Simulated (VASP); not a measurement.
# Which magnetic order does Tm take?, part 2 of 3

Aim: compare collinear orders of Tm. The start is a cell from a database of measured crystal structures.

VASP 6.6.1, plane waves and PAW; the level of theory is named at each step.

Still holding for the runs below: The magnetic state follows from one typed start and may not be the lowest. The k-mesh is coarse for a metal.

So far, largest spin moment in the PAW sphere (μB): step 2 (magnetic order, start order fm, signs ++++) 1.19.

## (3) Magnetic order, start order AFM 1, signs ++--

This step: PBE, spin-polarised, from moments of both signs; plane waves and PAW (Tm) (VASP 6.6.1).

INCAR

```
SYSTEM = Tm
PREC = Accurate
ENCUT = 420
EDIFF = 1E-06
NELM = 150
ISMEAR = 0
SIGMA = 0.05
LREAL = .FALSE.
ALGO = Normal
GGA = PE
NBANDS = 59
ISPIN = 2
MAGMOM = 2 2 -2 -2
LMAXMIX = 6
AMIX = 0.2
BMIX = 1E-04
AMIX_MAG = 0.8
BMIX_MAG = 1E-04
LORBIT = 11
LWAVE = .FALSE.
LCHARG = .TRUE.
KPAR = 2
```

POSCAR

```
Tm
1.0
    3.5375000000      0.0000000000      0.0000000000
   -1.7687500000      3.0635648659      0.0000000000
    0.0000000000      0.0000000000     11.1092000000
Tm
4
Direct
    0.6666666667      0.3333333333      0.3750000000
    0.6666666667      0.3333333333      0.8750000000
    0.3333333333      0.6666666667      0.1250000000
    0.3333333333      0.6666666667      0.6250000000
```

KPOINTS

```
Automatic mesh
0
Gamma
6 6 2
0 0 0
```

Potentials, in the order of the species: Tm (PBE family, release 64).

The run is started by

```sh
> mpirun -np 2 vasp_std
```

The program printed:

```text
[... set-up lines as in an earlier step ...]
 entering main loop
       N       E                     dE             d eps       ncg     rms          rms(c)
DAV:   1     0.104663715059E+04    0.10466E+04   -0.19811E+04  4681   0.769E+03
DAV:   2     0.304704840911E+03   -0.74193E+03   -0.66757E+03  5099   0.140E+03
DAV:   3     0.527151878613E+02   -0.25199E+03   -0.24343E+03  3939   0.347E+02
[... 27 lines left out ...]
DAV:  31    -0.154197808604E+02    0.37412E-04   -0.35647E-05  6120   0.507E-02    0.377E-01
DAV:  32    -0.154197841798E+02   -0.33194E-05   -0.16211E-05  4668   0.139E-01    0.269E-01
DAV:  33    -0.154197330362E+02    0.51144E-04   -0.96006E-05  5497   0.441E-01    0.225E-01
DAV:  34    -0.154197548220E+02   -0.21786E-04   -0.15759E-04  5244   0.674E-01    0.119E-01
DAV:  35    -0.154197637448E+02   -0.89228E-05   -0.60046E-05  5816   0.113E-01    0.102E-01
DAV:  36    -0.154197682638E+02   -0.45190E-05   -0.62243E-06  3474   0.569E-02    0.115E-01
DAV:  37    -0.154197687340E+02   -0.47014E-06   -0.25277E-06  2241   0.572E-02
   1 F= -.15419769E+02 E0= -.15375792E+02  d E =-.879534E-01  mag=    -0.0000
```

It took 5.1 min on 2 MPI ranks of AMD EPYC 7R43, shared host; peak memory 0.57 GiB.

Parts of OUTCAR (step 3):

```text
 Found     14 irreducible k-points:

   NELECT =      92.0000    total number of electrons

 E-fermi :   2.2233

 spin component 1
 k-point     1 :       0.0000    0.0000    0.0000
  band No.  band energies     occupation
    ...
     44       2.1573      0.96892
     45       2.1575      0.96870
     46       2.1674      0.94301
     47       2.1678      0.94174
     48       2.1678      0.94172
     49       3.6083      0.00000
     50       4.0860      0.00000
     51       4.1193      0.00000
     52       4.9823      0.00000
     53       4.9823      0.00000
    ...

 k-point     2 :       0.1667   -0.0000    0.0000
  band No.  band energies     occupation
    ...
     44       2.1343      0.99410
     45       2.1610      0.96088
     46       2.1673      0.94346
     47       2.1801      0.88885
     48       2.1827      0.87474
     49       3.1457      0.00000
     50       3.7197      0.00000
     51       3.7279      0.00000
     52       3.9959      0.00000
     53       4.6218      0.00000
    ...

 k-point     3 :       0.3333    0.0000    0.0000
  band No.  band energies     occupation
    ...
     43       2.1471      0.98442
     44       2.1709      0.93061
     45       2.1939      0.79692
     46       2.2043      0.70464
     47       2.2126      0.61880
     48       2.2294      0.43113
     49       2.4246      0.00000
     50       3.0093      0.00000
     51       3.1404      0.00000
     52       3.1643      0.00000
    ...

 k-point     4 :       0.5000    0.0000    0.0000
  band No.  band energies     occupation
    ...
     41       2.0924      0.99989
     42       2.1188      0.99844
     43       2.1696      0.93545
     44       2.1993      0.75098
     45       2.2230      0.50306
     46       2.2239      0.49318
     47       2.2262      0.46758
     48       2.2282      0.44485
     49       2.3070      0.00895
     50       2.6207      0.00000
    ...

  Total        1.0096822      1.0096822      3.2379275      0.0000000     -0.0000000      0.0000000
  in kB       13.4365867     13.4365867     43.0894937      0.0000000     -0.0000000      0.0000000
  external PRESSURE =      23.3208890 kB  Pullay stress =       0.0000000 kB

 POSITION                                       TOTAL-FORCE (eV/Angst)
 -----------------------------------------------------------------------------------
      1.76875      1.02119      4.16595        -0.000000     -0.000000      0.000000
      1.76875      1.02119      9.72055        -0.000000      0.000000      0.000000
     -0.00000      2.04238      1.38865         0.000000      0.000000      0.000000
     -0.00000      2.04238      6.94325         0.000000     -0.000000      0.000000
 -----------------------------------------------------------------------------------
    total drift:                                0.000000     -0.000000      0.000000

  FREE ENERGIE OF THE ION-ELECTRON SYSTEM (eV)
  ---------------------------------------------------
  free  energy   TOTEN  =       -15.4197687340 eV

  energy  without entropy=      -15.3318153252  energy(sigma->0) =      -15.37579203

 total charge
# of ion       s       p       d       f       tot
--------------------------------------------------
    1        2.220   5.941   0.412  12.517  21.090
    2        2.220   5.941   0.412  12.517  21.090
    3        2.220   5.941   0.412  12.517  21.090
    4        2.220   5.941   0.412  12.517  21.090
--------------------------------------------------
tot          8.878  23.764   1.648  50.067  84.358

 magnetization (x)
# of ion       s       p       d       f       tot
--------------------------------------------------
    1        0.004  -0.015   0.009   1.249   1.248
    2        0.004  -0.015   0.009   1.249   1.248
    3       -0.004   0.015  -0.009  -1.249  -1.248
    4       -0.004   0.015  -0.009  -1.249  -1.248
--------------------------------------------------
tot          0.000   0.000   0.000   0.000   0.000

[... 9 parts as in an earlier step ...]

[... 4 further parts left out ...]
```

This step gave:

```yaml
electronic_cycles: 37
free_energy_toten: -15.42 eV
energy_at_zero_smearing: -15.38 eV
fermi_energy: 2.223 eV
```

Spin moment in the PAW sphere by atom:

| atom | spin moment in the PAW sphere (μB) |
| --- | --- |
| Tm1 | 1.25 |
| Tm2 | 1.25 |
| Tm3 | -1.25 |
| Tm4 | -1.25 |

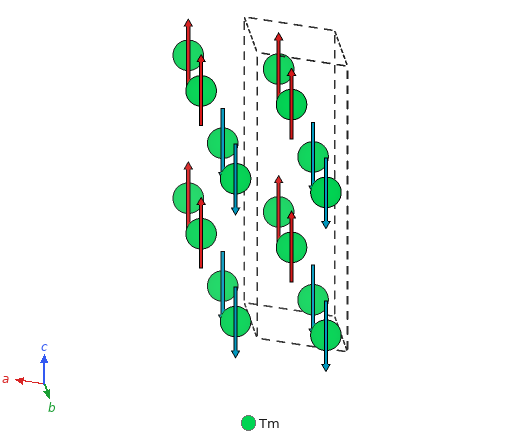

Spin moment in the PAW sphere as arrows, the longest 1.25 μB. Up and down stand for the sign. Arrows give size and sign along the axis of quantisation, drawn up and down the page. The two directions have two colours. 2×2×1 cells are drawn.

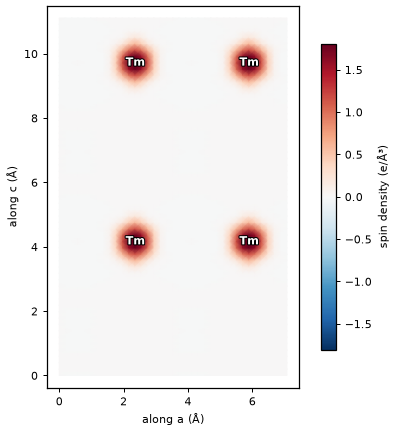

Spin density in the ac plane at fractional y = 0.333, with atoms of Tm within 0.2 Å of it.

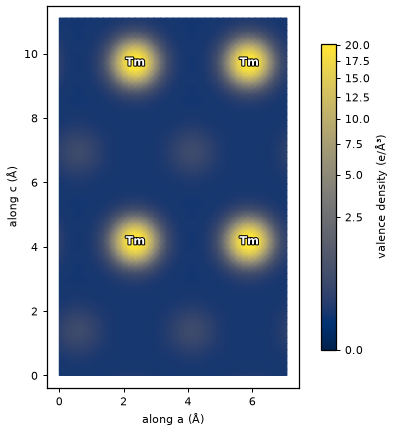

Valence density in the ac plane at fractional y = 0.333, with atoms of Tm within 0.2 Å of it. It is the smooth field of the valence electrons, not physical close to the nuclei. The colour scale is stretched toward low values.

The largest moment at the end is 1.25 μB, and the cell's total moment is 0.00 μB.

## (4) Magnetic order, start order AFM 2, signs +-+-

Changes to INCAR since step 3:

```diff
@@ -12,3 +12,3 @@
 ISPIN = 2
-MAGMOM = 2 2 -2 -2
+MAGMOM = 2 -2 2 -2
 LMAXMIX = 6
@@ -20,3 +20,3 @@
 LWAVE = .FALSE.
-LCHARG = .TRUE.
+LCHARG = .FALSE.
 KPAR = 2
```

POSCAR is that of step 3.

KPOINTS is that of step 3.

The run is started by

```sh
> mpirun -np 2 vasp_std
```

The program printed:

```text
[... set-up lines as in an earlier step ...]
 entering main loop
       N       E                     dE             d eps       ncg     rms          rms(c)
DAV:   1     0.104271397483E+04    0.10427E+04   -0.20131E+04  4697   0.769E+03
DAV:   2     0.305666318853E+03   -0.73705E+03   -0.66197E+03  5041   0.138E+03
DAV:   3     0.528217814922E+02   -0.25284E+03   -0.24435E+03  3955   0.352E+02
DAV:   4     0.199300551193E+01   -0.50829E+02   -0.49190E+02  5135   0.156E+02
[...]
DAV:  78    -0.154559719641E+02   -0.31539E-05   -0.28406E-06  2128   0.525E-02    0.417E-01
DAV:  79    -0.154559737633E+02   -0.17992E-05   -0.27685E-06  2317   0.212E-02    0.422E-01
DAV:  80    -0.154559734150E+02    0.34838E-06   -0.49484E-06  1850   0.734E-02
   1 F= -.15455973E+02 E0= -.15414170E+02  d E =-.836073E-01  mag=    -0.0000
```

Elapsed: 9.9 min, on 2 MPI ranks; peak memory 0.58 GiB; 20 min of CPU time.

OUTCAR, selected parts (step 4):

```text
  Total        1.1496605      1.1496605      3.1504269      0.0000000      0.0000000      0.0000000
  in kB       15.2993819     15.2993819     41.9250580      0.0000000      0.0000000      0.0000000
  external PRESSURE =      24.1746073 kB  Pullay stress =       0.0000000 kB

 POSITION                                       TOTAL-FORCE (eV/Angst)
 -----------------------------------------------------------------------------------
      1.76875      1.02119      4.16595        -0.000000      0.000000     -0.026467
      1.76875      1.02119      9.72055        -0.000000      0.000000     -0.026467
     -0.00000      2.04238      1.38865         0.000000      0.000000      0.026467
     -0.00000      2.04238      6.94325         0.000000      0.000000      0.026467
 -----------------------------------------------------------------------------------
    total drift:                               -0.000000      0.000000     -0.000000

  FREE ENERGIE OF THE ION-ELECTRON SYSTEM (eV)
  ---------------------------------------------------
  free  energy   TOTEN  =       -15.4559734150 eV

  energy  without entropy=      -15.3723661323  energy(sigma->0) =      -15.41416977

 magnetization (x)
# of ion       s       p       d       f       tot
--------------------------------------------------
    1        0.003  -0.029  -0.027   1.256   1.204
    2       -0.003   0.029   0.027  -1.256  -1.204
    3        0.003  -0.029  -0.027   1.256   1.204
    4       -0.003   0.029   0.027  -1.256  -1.204
--------------------------------------------------
tot          0.000   0.000   0.000   0.000   0.000

[... 2 parts as in an earlier step ...]

[... 1 further part left out ...]
[key lines of the parts left out:]
E-fermi :   2.2206
```

The largest moment at the end is 1.20 μB, and the cell's total moment is 0.00 μB.

## (5) Magnetic order, start order ferri 3, signs +++-

Changes to INCAR since step 4:

```diff
@@ -12,3 +12,3 @@
 ISPIN = 2
-MAGMOM = 2 -2 2 -2
+MAGMOM = 2 2 2 -2
 LMAXMIX = 6
```

POSCAR is that of step 4.

KPOINTS is that of step 4.

The run is started by

```sh
> mpirun -np 2 vasp_std
```

The program printed:

```text
[... set-up lines as in an earlier step ...]
 entering main loop
       N       E                     dE             d eps       ncg     rms          rms(c)
DAV:   1     0.105272375915E+04    0.10527E+04   -0.19874E+04  4694   0.770E+03
DAV:   2     0.302297311931E+03   -0.75043E+03   -0.67574E+03  5178   0.141E+03
DAV:   3     0.511865392264E+02   -0.25111E+03   -0.24234E+03  4003   0.344E+02
DAV:   4     0.109203937382E+01   -0.50094E+02   -0.48457E+02  5299   0.154E+02
[...]
DAV:   8    -0.286679712093E+03   -0.99246E+01   -0.33338E+02  6324   0.191E+02    0.755E+02
DAV:   9    -0.326060839645E+03   -0.39381E+02   -0.11288E+02  6568   0.832E+01    0.607E+02
DAV:  10    -0.576748079656E+02    0.26839E+03   -0.11551E+02  5274   0.380E+02    0.464E+02
[... 130 further cycles ...]
DAV: 141    -0.158024714426E+02    0.61426E+00   -0.13103E-01  5813   0.102E+01    0.324E+01
DAV: 142    -0.161742782157E+02   -0.37181E+00   -0.27927E-01  5824   0.941E+00    0.368E+01
DAV: 143    -0.160677930569E+02    0.10649E+00   -0.32115E-02  5864   0.574E+00    0.378E+01
DAV: 144    -0.160620863499E+02    0.57067E-02   -0.18650E-02  6264   0.345E+00    0.388E+01
[...]
DAV: 148    -0.165614521223E+02   -0.13268E+00   -0.86073E-03  6056   0.309E+00    0.422E+01
DAV: 149    -0.165807104844E+02   -0.19258E-01   -0.15954E-03  6397   0.131E+00    0.423E+01
DAV: 150    -0.165769967995E+02    0.37137E-02   -0.83497E-04  6464   0.591E-01
 -----------------------------------------------------------------------------
|                                                                             |
|           W    W    AA    RRRRR   N    N  II  N    N   GGGG   !!!           |
|           W    W   A  A   R    R  NN   N  II  NN   N  G    G  !!!           |
|           W    W  A    A  R    R  N N  N  II  N N  N  G       !!!           |
|           W WW W  AAAAAA  RRRRR   N  N N  II  N  N N  G  GGG   !            |
|           WW  WW  A    A  R   R   N   NN  II  N   NN  G    G                |
|           W    W  A    A  R    R  N    N  II  N    N   GGGG   !!!           |
|                                                                             |
|     The electronic self-consistency was not achieved in the given           |
|     number of steps (NELM). The forces and other quantities evaluated       |
|     might not be reliable so examine the results carefully. If you find     |
|     spurious results, we suggest increasing NELM, if you were close to      |
|     convergence or switching to a different ALGO or adjusting the           |
|     density mixing parameters otherwise.                                    |
|                                                                             |
 -----------------------------------------------------------------------------

   1 F= -.16576997E+02 E0= -.16563712E+02  d E =-.265696E-01  mag=     0.0012
```

The job ended after 18 min (2 MPI ranks; peak memory 0.59 GiB).

OUTCAR, selected parts (step 5):

```text
 spin component 1
 k-point     1 :       0.0000    0.0000    0.0000
  band No.  band energies     occupation
    ...
     43       2.3021      1.00000
     44       2.3947      0.99999
     45       2.3948      0.99999
     46       2.4055      0.99998
     47       2.4061      0.99997
     48       2.6655      0.00051
     49       3.5550      0.00000
     50       4.0538      0.00000
     51       4.0966      0.00000
     52       4.9642      0.00000
    ...

 k-point     2 :       0.1667   -0.0000    0.0000
  band No.  band energies     occupation
    ...
     43       2.3046      1.00000
     44       2.3407      1.00000
     45       2.3442      1.00000
     46       2.3919      1.00000
     47       2.4094      0.99996
     48       2.6714      0.00028
     49       3.1087      0.00000
     50       3.6783      0.00000
     51       3.7291      0.00000
     52       4.0336      0.00000
    ...

  Total       25.8420226     25.8420226   -245.9712675      0.0000000     -0.0000000      0.0000000
  in kB      343.8988875    343.8988875  -3273.3213805      0.0000000     -0.0000000      0.0000000
  external PRESSURE =    -861.8412019 kB  Pullay stress =       0.0000000 kB

 POSITION                                       TOTAL-FORCE (eV/Angst)
 -----------------------------------------------------------------------------------
      1.76875      1.02119      4.16595         0.000000     -0.000000     -2.889974
      1.76875      1.02119      9.72055         0.000000     -0.000000      2.889974
     -0.00000      2.04238      1.38865         0.000000      0.000000     -0.000000
     -0.00000      2.04238      6.94325        -0.000000      0.000000     -0.000000
 -----------------------------------------------------------------------------------
    total drift:                               -0.000798      0.000461      0.000000

  FREE ENERGIE OF THE ION-ELECTRON SYSTEM (eV)
  ---------------------------------------------------
  free  energy   TOTEN  =       -16.5769967995 eV

  energy  without entropy=      -16.5504272172  energy(sigma->0) =      -16.56371201

 magnetization (x)
# of ion       s       p       d       f       tot
--------------------------------------------------
    1       -0.003   0.028   0.033  -0.373  -0.315
    2       -0.003   0.028   0.033  -0.373  -0.315
    3        0.003   0.001   0.051   0.097   0.152
    4        0.003  -0.012   0.006   3.221   3.218
--------------------------------------------------
tot          0.000   0.045   0.123   2.572   2.740

[... 9 parts as in an earlier step ...]

[... 15 further parts left out ...]
[key lines of the parts left out:]
E-fermi :   2.5494
```

The electronic loop did not meet EDIFF within NELM cycles, so this run is left out of the comparison.

## Correction: the electronic cycle stopped too early and LASPH was left off

The electronic cycle of the single point in step 4 ended like this:

```text
DAV:  78    -0.154559719641E+02   -0.31539E-05   -0.28406E-06  2128   0.525E-02    0.417E-01
DAV:  79    -0.154559737633E+02   -0.17992E-05   -0.27685E-06  2317   0.212E-02    0.422E-01
DAV:  80    -0.154559734150E+02    0.34838E-06   -0.49484E-06  1850   0.734E-02
```

It met EDIFF = 1e-06 eV while the density's residual, rms(c) in the last column, was still 0.042. EDIFF only tests the change in energy from one step to the next, and that can pause while the density is still moving.

The input of the same run doesn't set LASPH, which is off by default. Inside the PAW spheres, exchange and correlation then miss part of what the density's non-spherical shape contributes. That usually matters most for d and f shells, such as those of Tm, and VASP doesn't warn of it.

The rerun has a tighter EDIFF and turns LASPH on. Its thresholds are tighter too, and the first input is also run with tightened thresholds, to tell their effect from the setting's. Gentler mixing helps it to converge. Changes to INCAR:

```diff
-EDIFF = 1E-06
+EDIFF = 1E-09
-NELM = 150
+NELM = 300
-AMIX = 0.2
+AMIX = 0.1
-BMIX = 1E-04
+BMIX = 1
-AMIX_MAG = 0.8
+AMIX_MAG = 0.4
-BMIX_MAG = 1E-04
+BMIX_MAG = 1
-KPAR = 2
+KPAR = 4
+AMIN = 0.01
+LASPH = .TRUE.
```

KPAR shares the k points among the ranks. Before and after:

| run | EDIFF (eV) | last rms(c) | LASPH | largest atomic moment (μB) | largest force (eV/Å) | wall time |
| --- | --- | --- | --- | --- | --- | --- |
| first run | 1e-06 | 4.2e-02 | off | 1.204 | 0.026 | 9.9 min |
| tighter thresholds and a steadier solver | 1e-08 | 7.1e-04 | off | 1.203 | 0.025 | 13 min |
| test | 1e-08 | 5.5e-04 | on | 1.254 | 0.071 | 8.6 min |
| rerun | 1e-09 | 1.3e-05 | on | 1.254 | 0.071 | 10 min |

The last two rows agree within 0.001 μB and 0.001 eV/Å, so these results are converged in these settings to about that. The first run was on 2 MPI ranks of AMD EPYC 7R43 (Zen 3), shared host. The new runs used another build of VASP 6.6.1, on 4 MPI ranks of AMD EPYC (Zen 4) in a virtual machine, shared host.

The same test was made on these other runs of the study:

| run | quantity | first | rerun | wall time, on various hosts |
| --- | --- | --- | --- | --- |
| PBE single point, MAGMOM 2 2 -2 -2 (step 3), with tighter thresholds too in the rerun | pressure (GPa) | 2.33 | 2.60 | 5.1 min (2 ranks) → 4.2 min (4 ranks) |
|  | largest atomic moment (μB) | 1.248 | 1.303 |  |

The largest atomic moment goes from 1.204 to 1.254 μB (+4.2 %) and the largest force goes from 0.026 to 0.071 eV/Å. Single force components change by up to 0.045 eV/Å. An open f shell has many self-consistent states close together, and a small change of settings can tip a run from one into another. So part of these changes can be a change of state, and no run here is shown to hold the lowest.

## Going back to the run that failed

The single point in step 5 didn't reach self-consistency in the 150 steps that NELM allowed. Late in its longest cycle it stood at:

```text
DAV: 148    -0.165614521223E+02   -0.13268E+00   -0.86073E-03  6056   0.309E+00    0.422E+01
DAV: 149    -0.165807104844E+02   -0.19258E-01   -0.15954E-03  6397   0.131E+00    0.423E+01
DAV: 150    -0.165769967995E+02    0.37137E-02   -0.83497E-04  6464   0.591E-01
```

VASP says so:

```text
|     The electronic self-consistency was not achieved in the given           |
|     number of steps (NELM). The forces and other quantities evaluated       |
|     might not be reliable so examine the results carefully. If you find     |
|     spurious results, we suggest increasing NELM, if you were close to      |
|     convergence or switching to a different ALGO or adjusting the           |
|     density mixing parameters otherwise.                                    |
```

The first run and the new tries:

| run | outcome | wall time |
| --- | --- | --- |
| first run | not converged after 150 cycles | 18 min |
| the same settings | not converged after 150 cycles | 4.4 min |
| more electronic steps | stopped with an error | 7.2 min |
| gentler mixing of the density and more electronic steps | not converged after 400 cycles | 12 min |
| direct minimisation of the orbitals in place of density mixing and more electronic steps | converged after 276 cycles | 6.7 min |

The first run was on 2 MPI ranks of AMD EPYC 7R43 (Zen 3), shared host. The new runs used another build of VASP 6.6.1, on 8 MPI ranks of AMD EPYC (Zen 4) in a virtual machine, shared host. The input that converged differs from the first in these lines:

```diff
-NELM = 150
+NELM = 400
-ALGO = Normal
+ALGO = All
+ISEARCH = 1
```

VASP rounds the bands to 60 for these ranks. Started by `mpirun -np 8 vasp_std`, it ends with:

```text
CGA: 274    -0.154621147538E+02   -0.55682E-06   -0.52912E-06   840   0.672E-04  -0.399E-05
 gam= 0.525 g(H,U,f)=  0.178E-04 0.255E-04 0.239E-04 ort(H,U,f) = 0.378E-04 0.950E-06-0.427E-04
 gam= 0.525 trial= 0.021  step=  0.0380 mean=  0.0209
CGA: 275    -0.154621160299E+02   -0.12762E-05   -0.12381E-05   840   0.134E-03   0.444E-05
 gam= 1.988 g(H,U,f)=  0.133E-04 0.914E-04 0.290E-04 ort(H,U,f) = 0.214E-04-0.146E-04-0.228E-05
 gam= 1.988 trial= 0.023  step=  0.0089 mean=  0.0226
CGA: 276    -0.154621166373E+02   -0.60738E-06   -0.63191E-06   840   0.498E-04   0.360E-05
 gam= 0.372 g(H,U,f)=  0.976E-05 0.138E-04 0.262E-04 ort(H,U,f) = 0.220E-04-0.123E-04-0.615E-05
 gam= 0.372 trial= 0.021  step=  0.0072 mean=  0.0213
 final diagonalization occupied
   1 F= -.15462117E+02 E0= -.15421587E+02  d E =-.810601E-01  mag=     2.1930
```

Among its results: energy -15.4216 eV; no gap; pressure 2.45 GPa; moment of the cell 2.193 μB. The atoms that started with a large moment end with +1.21, +1.21, +1.17 and -1.22 μB. A cycle that is hard to converge can have several self-consistent states close together, and this doesn't show that it found the lowest.

(Part 2 of 3 ends here.)

[Lines on the potential files, build, host, timing and source positions are cut from VASP's logs without a mark.]

[Logs are printed without paths, hosts, clocks, repeated set-up lines and the standing remarks that a program may print on its own settings, such as how far it seeks lower states.]

[Hosts, paths, dates, database ids (printed as entryN), source tags and the programs' standing remarks are cut or masked in the printed files.]

[Runs that stopped without an error message from VASP are left out.]

[In band tables of VASP the shares of atoms and orbitals are scaled to a sum of 1 inside the atoms' spheres.]
